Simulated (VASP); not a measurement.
**Workfunction calculation, with input and output: BaZrO3 (part 2 of 2)**

Continued. System: BaZrO3 (slab, 10 atoms in the cell). Method: Kohn-Sham DFT of a periodic cell, PBE, VASP PAW PBE potentials, recommended, no spin polarisation (VASP 6.6.1); cutoff 230 eV, 7×7×1 k-mesh, Gaussian smearing of 0.03 eV. 

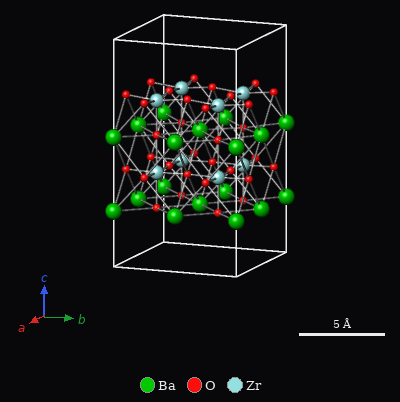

*The structure (ball-and-stick view of the 2 × 2 repeat of the cell, with the vacuum cut short, seen slightly off an axis). An atom can appear more than once, as a periodic image.*

**Parts of OUTCAR, continued**
```
 k-point     2 :       0.1429    0.0000    0.0000
  band No.  band energies     occupation
      1     -47.1847      2.00000
      2     -46.6797      2.00000
      3     -26.7282      2.00000
      4     -25.8984      2.00000
      5     -25.7664      2.00000
      6     -25.6701      2.00000
      7     -25.4186      2.00000
      8     -25.1353      2.00000
      9     -25.0441      2.00000
     10     -24.9980      2.00000
     11     -18.4608      2.00000
     12     -18.0392      2.00000
     13     -17.3321      2.00000
     14     -17.1097      2.00000
     15     -16.7672      2.00000
     16     -16.7436      2.00000
     17     -12.0340      2.00000
     18     -11.6029      2.00000
     19     -11.5752      2.00000
     20     -10.8544      2.00000
     21     -10.8313      2.00000
     22     -10.7876      2.00000
     23      -3.6346      2.00000
     24      -3.2658      2.00000
     25      -2.8398      2.00000
     26      -2.7835      2.00000
     27      -2.6972      2.00000
     28      -2.4132      2.00000
     29      -2.2743      2.00000
     30      -2.0401      2.00000
     31      -1.8966      2.00000
     32      -1.7349      2.00000
     33      -1.5791      2.00000
     34      -1.4912      2.00000
     35      -1.4638      2.00000
     36      -1.2847      2.00000
     37      -1.1125      2.00000
     38      -1.0959      2.00000
     39      -0.6284      2.00000
     40      -0.2699      2.00000
     41       1.6936      0.00000
     42       3.1369      0.00000
     43       3.2372      0.00000
     44       3.6208      0.00000
     45       3.6729      0.00000
     46       3.8114      0.00000
     47       4.3078      0.00000
     48       4.5411      0.00000

 k-point     3 :       0.2857    0.0000    0.0000
  band No.  band energies     occupation
      1     -47.1804      2.00000
      2     -46.6759      2.00000
      3     -26.7010      2.00000
      4     -26.0856      2.00000
      5     -25.7753      2.00000
      6     -25.6634      2.00000
      7     -25.4655      2.00000
      8     -25.2973      2.00000
      9     -25.0865      2.00000
     10     -24.9921      2.00000
     11     -18.4457      2.00000
     12     -17.4586      2.00000
     13     -17.2187      2.00000
     14     -17.0814      2.00000
     15     -16.8970      2.00000
     16     -15.9944      2.00000
     17     -12.0280      2.00000
     18     -11.5899      2.00000
     19     -11.5013      2.00000
     20     -10.8791      2.00000
     21     -10.8391      2.00000
     22     -10.6987      2.00000
     23      -4.1233      2.00000
     24      -3.8487      2.00000
     25      -3.6208      2.00000
     26      -3.2654      2.00000
     27      -3.1640      2.00000
     28      -2.9037      2.00000
     29      -2.7346      2.00000
     30      -2.6484      2.00000
     31      -2.5190      2.00000
     32      -2.2159      2.00000
     33      -1.9608      2.00000
     34      -1.7245      2.00000
     35      -1.7210      2.00000
     36      -1.4976      2.00000
     37      -1.3049      2.00000
     38      -1.1474      2.00000
     39      -1.0386      2.00000
     40      -0.3564      2.00000
     41       2.2317      0.00000
     42       3.4833      0.00000
     43       3.9316      0.00000
     44       4.2236      0.00000
     45       4.7883      0.00000
     46       4.8144      0.00000
     47       4.8741      0.00000
     48       4.8994      0.00000

 k-point     4 :       0.4286    0.0000    0.0000
  band No.  band energies     occupation
      1     -47.1771      2.00000
      2     -46.6729      2.00000
      3     -26.7004      2.00000
      4     -26.2354      2.00000
      5     -25.7794      2.00000
      6     -25.6578      2.00000
      7     -25.5026      2.00000
      8     -25.3705      2.00000
      9     -25.1241      2.00000
     10     -24.9873      2.00000
     11     -18.4606      2.00000
     12     -17.5545      2.00000
     13     -17.0921      2.00000
     14     -16.9878      2.00000
     15     -16.4778      2.00000
     16     -15.3206      2.00000
     17     -12.0195      2.00000
     18     -11.5754      2.00000
     19     -11.4401      2.00000
     20     -10.8999      2.00000
     21     -10.8395      2.00000
     22     -10.6240      2.00000
     23      -5.1969      2.00000
     24      -4.4903      2.00000
     25      -4.0049      2.00000
     26      -3.6744      2.00000
     27      -3.5769      2.00000
     28      -3.2702      2.00000
     29      -3.0911      2.00000
     30      -2.9849      2.00000
     31      -2.7551      2.00000
     32      -2.5843      2.00000
     33      -2.0765      2.00000
     34      -2.0555      2.00000
     35      -1.8670      2.00000
     36      -1.4850      2.00000
     37      -1.4667      2.00000
     38      -1.2139      2.00000
     39      -1.1311      2.00000
     40      -0.4122      2.00000
     41       3.0485      0.00000
     42       3.7265      0.00000
     43       3.9940      0.00000
     44       4.9006      0.00000
     45       5.0329      0.00000
     46       5.2842      0.00000
     47       5.3943      0.00000
     48       5.8395      0.00000

 k-point     5 :       0.1429    0.1429    0.0000
  band No.  band energies     occupation
      1     -47.1828      2.00000
      2     -46.6780      2.00000
      3     -26.7113      2.00000
      4     -25.8917      2.00000
      5     -25.8051      2.00000
      6     -25.7381      2.00000
      7     -25.4271      2.00000
      8     -25.1422      2.00000
      9     -25.1121      2.00000
     10     -25.0335      2.00000
     11     -18.1667      2.00000
     12     -17.9729      2.00000
     13     -17.3609      2.00000
     14     -16.8488      2.00000
     15     -16.7948      2.00000
     16     -16.6904      2.00000
     17     -12.0330      2.00000
     18     -11.7540      2.00000
     19     -11.4579      2.00000
     20     -10.9839      2.00000
     21     -10.8621      2.00000
     22     -10.6715      2.00000
     23      -3.6966      2.00000
     24      -3.4510      2.00000
     25      -3.2002      2.00000
     26      -3.1298      2.00000
     27      -2.7185      2.00000
     28      -2.5727      2.00000
     29      -2.1945      2.00000
     30      -2.1668      2.00000
     31      -2.0431      2.00000
     32      -1.9248      2.00000
     33      -1.8150      2.00000
     34      -1.6384      2.00000
     35      -1.5583      2.00000
     36      -1.5141      2.00000
     37      -1.3155      2.00000
     38      -1.0425      2.00000
     39      -0.8005      2.00000
     40      -0.4849      2.00000
     41       1.8708      0.00000
     42       3.2533      0.00000
     43       3.6225      0.00000
     44       3.8543      0.00000
     45       3.9930      0.00000
     46       4.1428      0.00000
     47       4.4355      0.00000
     48       4.5903      0.00000

 [... the levels of 4 k-points are left out ...]

 k-point    10 :       0.4286    0.4286    0.0000
  band No.  band energies     occupation
      1     -47.1670      2.00000
      2     -46.6637      2.00000
      3     -26.5595      2.00000
      4     -26.2754      2.00000
      5     -26.2674      2.00000
      6     -25.6083      2.00000
      7     -25.5196      2.00000
      8     -25.4840      2.00000
      9     -25.4699      2.00000
     10     -25.1125      2.00000
     11     -17.3987      2.00000
     12     -16.8185      2.00000
     13     -16.4663      2.00000
     14     -16.4620      2.00000
     15     -15.3099      2.00000
     16     -15.3026      2.00000
     17     -12.2969      2.00000
     18     -12.2167      2.00000
     19     -12.0638      2.00000
     20     -11.5439      2.00000
     21     -11.4603      2.00000
     22     -10.9705      2.00000
     23      -5.5394      2.00000
     24      -5.0898      2.00000
     25      -4.7638      2.00000
     26      -4.3365      2.00000
     27      -3.9515      2.00000
     28      -3.8941      2.00000
     29      -3.6687      2.00000
     30      -3.5797      2.00000
     31      -3.3272      2.00000
     32      -2.5740      2.00000
     33      -2.5176      2.00000
     34      -1.9688      2.00000
     35      -1.4469      2.00000
     36      -1.3082      2.00000
     37      -1.2397      2.00000
     38      -1.1131      2.00000
     39      -1.0157      2.00000
     40       0.4404      2.00000
     41       3.8152      0.00000
     42       3.9618      0.00000
     43       4.8746      0.00000
     44       5.4880      0.00000
     45       5.5481      0.00000
     46       5.5921      0.00000
     47       5.9725      0.00000
     48       6.1809      0.00000

------------------------ aborting loop because EDIFF is reached ----------------------------------------

  FORCE on cell =-STRESS in cart. coord.  units (eV):
  Direction    XX          YY          ZZ          XY          YZ          ZX
  --------------------------------------------------------------------------------------
  -------------------------------------------------------------------------------------
  Total      -49.8286318    -49.8286318    -77.7229238      0.0000000      0.0000000      0.0000000
  in kB     -263.5928150   -263.5928150   -411.1532578      0.0000000      0.0000000      0.0000000
  external PRESSURE =    -312.7796293 kB  Pullay stress =       0.0000000 kB

 VOLUME and BASIS-vectors are now :
 -----------------------------------------------------------------------------
  energy-cutoff  :      230.00
  volume of cell :      302.87
      direct lattice vectors                 reciprocal lattice vectors
     3.905350000  0.000000000  0.000000000     0.256058996  0.000000000  0.000000000
     0.000000000  3.905350000  0.000000000     0.000000000  0.256058996  0.000000000
     0.000000000  0.000000000 19.858025000     0.000000000  0.000000000  0.050357475

 POSITION                                       TOTAL-FORCE (eV/Angst)
 -----------------------------------------------------------------------------------
      0.00000      0.00000      6.63461         0.000000     -0.000000      0.006369
      0.00000      0.00000     11.07917        -0.000000     -0.000000     -0.000850
      1.95267      1.95267      6.60922        -0.000000      0.000000     -0.001871
      0.00000      1.95267      8.78681         0.000000     -0.000000     -0.002605
      1.95267      0.00000      8.78681        -0.000000     -0.000000     -0.002605
      1.95267      1.95267     10.98382        -0.000000      0.000000     -0.002976
      0.00000      1.95267     13.27499         0.000000     -0.000000      0.004062
      1.95267      0.00000     13.27499         0.000000     -0.000000      0.004062
      1.95267      1.95267      8.74081        -0.000000      0.000000     -0.005195
      1.95267      1.95267     13.07155        -0.000000     -0.000000      0.001607
 -----------------------------------------------------------------------------------
    total drift:                                0.000000      0.000000     -0.000107

  FREE ENERGIE OF THE ION-ELECTRON SYSTEM (eV)
  ---------------------------------------------------
  free  energy   TOTEN  =       -81.3314517267 eV

  energy  without entropy=      -81.3314517267  energy(sigma->0) =      -81.33145173

 vacuum level on the upper side and lower side of the slab         5.761         2.361
```

**CONTCAR**
```
BaZrO3
   1.00000000000000
     3.9053499999999999    0.0000000000000000    0.0000000000000000
     0.0000000000000000    3.9053499999999999    0.0000000000000000
     0.0000000000000000    0.0000000000000000   19.8580250000000014
  Ba              O               Zr
     2     6     2
Direct
     0.0000000000000000    0.0000000000000000    0.3341023653082615
     0.0000000000000000    0.0000000000000000    0.5579188267150315
     0.5000000000000000    0.5000000000000000    0.3328236363134991
     0.0000000000000000    0.5000000000000000    0.4424817526771747
     0.5000000000000000    0.0000000000000000    0.4424817526771747
     0.5000000000000000    0.5000000000000000    0.5531172992595614
     0.0000000000000000    0.5000000000000000    0.6684952025110036
     0.5000000000000000    0.0000000000000000    0.6684952025110036
     0.5000000000000000    0.5000000000000000    0.4401653052897458
     0.5000000000000000    0.5000000000000000    0.6582504367375464

  0.00000000E+00  0.00000000E+00  0.00000000E+00
  0.00000000E+00  0.00000000E+00  0.00000000E+00
  0.00000000E+00  0.00000000E+00  0.00000000E+00
  0.00000000E+00  0.00000000E+00  0.00000000E+00
  0.00000000E+00  0.00000000E+00  0.00000000E+00
  0.00000000E+00  0.00000000E+00  0.00000000E+00
  0.00000000E+00  0.00000000E+00  0.00000000E+00
  0.00000000E+00  0.00000000E+00  0.00000000E+00
  0.00000000E+00  0.00000000E+00  0.00000000E+00
  0.00000000E+00  0.00000000E+00  0.00000000E+00
```

This output came from the following input.

**INCAR**
```
ALGO = Normal ; DIPOL = 0.5 0.5 0.510
EDIFF = 1E-7 ; ENCUT = 230
GGA = PE ; IDIPOL = 3
ISIF = 2 ; ISMEAR = 0
KPAR = 4 ; LASPH = True
LCHARG = True ; LDIPOL = True
LREAL = False ; LVACPOTAV = True
LVHAR = True ; LWAVE = False
NELM = 60 ; PREC = Accurate
SIGMA = 0.03
```

**KPOINTS**
```
k-points
0
Gamma
  7 7 1
```

**POSCAR**
```
BaZrO3                                  
1.0
    3.9053500000      0.0000000000      0.0000000000
    0.0000000000      3.9053500000      0.0000000000
    0.0000000000      0.0000000000     19.8580250000
  Ba              O               Zr            
     2     6     2
Direct
     0.0000000000000000    0.0000000000000000    0.3341023653082618
     1.0000000000000000    1.0000000000000000    0.5579188267150325
     0.5000000000000000    0.5000000000000000    0.3328236363134968
     0.0000000000000000    0.5000000000000000    0.4424817526771755
     0.5000000000000000    0.0000000000000000    0.4424817526771755
     0.5000000000000000    0.5000000000000000    0.5531172992595629
     0.0000000000000000    0.5000000000000000    0.6684952025110024
     0.5000000000000000    1.0000000000000000    0.6684952025110025
     0.5000000000000000    0.5000000000000000    0.4401653052897483
     0.5000000000000000    0.5000000000000000    0.6582504367375445
```

Launch command:
```bash
cat potpaw_PBE.64/Ba_sv/POTCAR potpaw_PBE.64/O/POTCAR potpaw_PBE.64/Zr_sv/POTCAR > POTCAR
mpirun -np 4 vasp_std > vasp.out
```

**Results in brief**

| quantity | value |
| --- | --- |
| outcome | converged |
| electrons treated | 80 |
| free energy | −81.3315 eV |
| gap on the k-point mesh | 1.06 eV |
| largest force (length of the vector) | 0.006 eV/Å |
| hardware | 4 threads of Intel Xeon (Sapphire Rapids), 256 GiB of memory available, shared host |
| wall time | 28 s (CPU time 1.8 min) |
| peak memory | 0.2 GiB |

Checking the settings:

A setting needs another look in the VASP run above. ENCUT = 230 eV lies below the default cutoff (ENMAX) of the O potential. An incomplete basis shows most in the stress, where it acts as a false pressure (Pulay stress), and so also in a relaxed cell. The usual choice for stresses is about 1.3 times the largest ENMAX.

So the calculation was run again with this line in the INCAR, and nothing else changed:

```
ENCUT = 520
```

|  | first run | second run |
| --- | --- | --- |
| pressure (GPa) | -31.28 | 10.40 |
| gap on the k mesh (eV) | 1.06 | 0.94 |
| largest force on an atom (eV/Å) | 0.006 | 0.327 |
| work function, upper side (eV) | 5.08 | 4.82 |

With the change the pressure rises by 41.68 GPa and the largest force rises by 0.321 eV/Å. As far as this setting goes, the second run's values are the better ones. The other settings and the input cell are as before, and weren't tested.

Both runs used VASP 6.6.1, the later one in a build with local bug fixes that don't change this comparison. The second took 187 s on one core of an Intel Xeon 6975P-C, on a shared host.
